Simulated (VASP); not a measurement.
## Geometry relaxation, with input and output: Ti (part 3 of 3)

Continued. System: Ti (P6₃/mmc, 2 atoms in the cell). Method: Kohn-Sham DFT of a periodic cell, PBE, VASP PAW PBE potentials, recommended, no spin polarisation (VASP 6.6.1); cutoff 250 eV, 18×18×10 k-mesh, Gaussian smearing of 0.1 eV. The structure derives from an entry of the Crystallography Open Database.

Geometry of the input (Å; fractional positions):
```
2.9109  0.0000  -0.0000
-1.4554  2.5209  -0.0000
-0.0000  -0.0000  4.6228
Ti 0.3333  0.6667  0.2500
Ti 0.6667  0.3333  0.7500
```

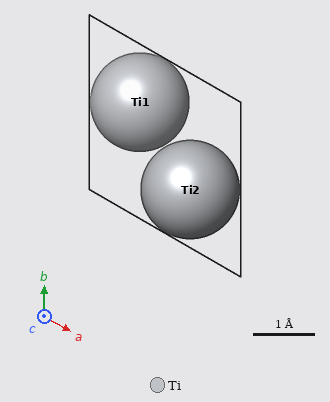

The geometry at step 5, counting from 0 (spheres-only view of the cell of the calculation, along the c axis; atoms are numbered from 1 in the order of the input).

**Trajectory as extended XYZ, continued**
```
2
Lattice="2.9030 0.0000 0.0000 -1.4515 2.5141 0.0000 0.0000 0.0000 4.6114" Properties=species:S:1:pos:R:3:forces:R:3 step=3 energy=-15.62309
Ti    0.0000    1.6760    1.1528    0.0000   0.0000   0.0000
Ti    1.4515    0.8380    3.4585    0.0000   0.0000   0.0000
2
Lattice="2.9029 0.0000 0.0000 -1.4515 2.5140 0.0000 0.0000 0.0000 4.6127" Properties=species:S:1:pos:R:3:forces:R:3 step=4 energy=-15.62309
Ti    0.0000    1.6760    1.1532    0.0000   0.0000   0.0000
Ti    1.4515    0.8380    3.4595    0.0000   0.0000   0.0000
2
Lattice="2.9029 0.0000 0.0000 -1.4515 2.5140 0.0000 0.0000 0.0000 4.6126" Properties=species:S:1:pos:R:3:forces:R:3 step=5 energy=-15.62309
Ti    0.0000    1.6760    1.1531    0.0000   0.0000   0.0000
Ti    1.4515    0.8380    3.4594    0.0000   0.0000   0.0000
2
Lattice="2.9026 0.0000 0.0000 -1.4513 2.5137 -0.0000 0.0000 0.0000 4.6128" Properties=species:S:1:pos:R:3:forces:R:3 step=6 energy=-15.62309
Ti    0.0000    1.6758    1.1532    0.0000   0.0000   0.0000
Ti    1.4513    0.8379    3.4596    0.0000   0.0000   0.0000
```

**Summary**

```tsv
quantity	value
outcome	converged
space group (tolerance 0.01 Å)	P6₃/mmc (194)
electrons treated	24
free energy	−15.6231 eV
Fermi energy	8.704 eV
gap on the k-point mesh	none (metallic)
pressure	0.01 GPa
final volume	33.66 Å³
largest force (length of the vector) at the end	under 0.001 eV/Å
final cell	a = 2.903 Å, b = 2.903 Å, c = 4.613 Å, α = 90.00°, β = 90.00°, γ = 120.00°
hardware	1 thread of Intel Xeon @ 2.50GHz (Skylake/Cascade Lake), 64 GiB of memory available, shared host
wall time	2.3 min
peak memory	0.15 GiB
```

Checking the settings:

There is a fault in the input of the VASP run above. ENCUT = 250 eV lies below the default cutoff (ENMAX) of the Ti_sv potential. An incomplete basis shows most in the stress, where it acts as a false pressure (Pulay stress), and so also in a relaxed cell. The usual choice for stresses is about 1.3 times the largest ENMAX.

So the calculation was run again with this line in the INCAR, all else as before:

```
ENCUT = 360
```

|  | first run | second run |
| --- | --- | --- |
| relaxed volume per atom (Å³) | 16.83 | 17.22 |
| relaxed length of the first cell vector (Å) | 2.903 | 2.929 |
| relaxed length of the third cell vector (Å) | 4.613 | 4.637 |

With the change the relaxed volume per atom grows by 0.39 Å³ (2.3 %). As far as this setting goes, the second run's values are the better ones. The other settings and the input cell are as before, and weren't tested.

Both runs used VASP 6.6.1, the later one in a build with local bug fixes that don't change this comparison. The second took 135 s on one core of an Intel Xeon 6975P-C, on a shared host.

Command line:

```sh
cat potpaw_PBE.64/Ti_sv/POTCAR > POTCAR
mpirun -np 1 vasp_std > vasp.out
```
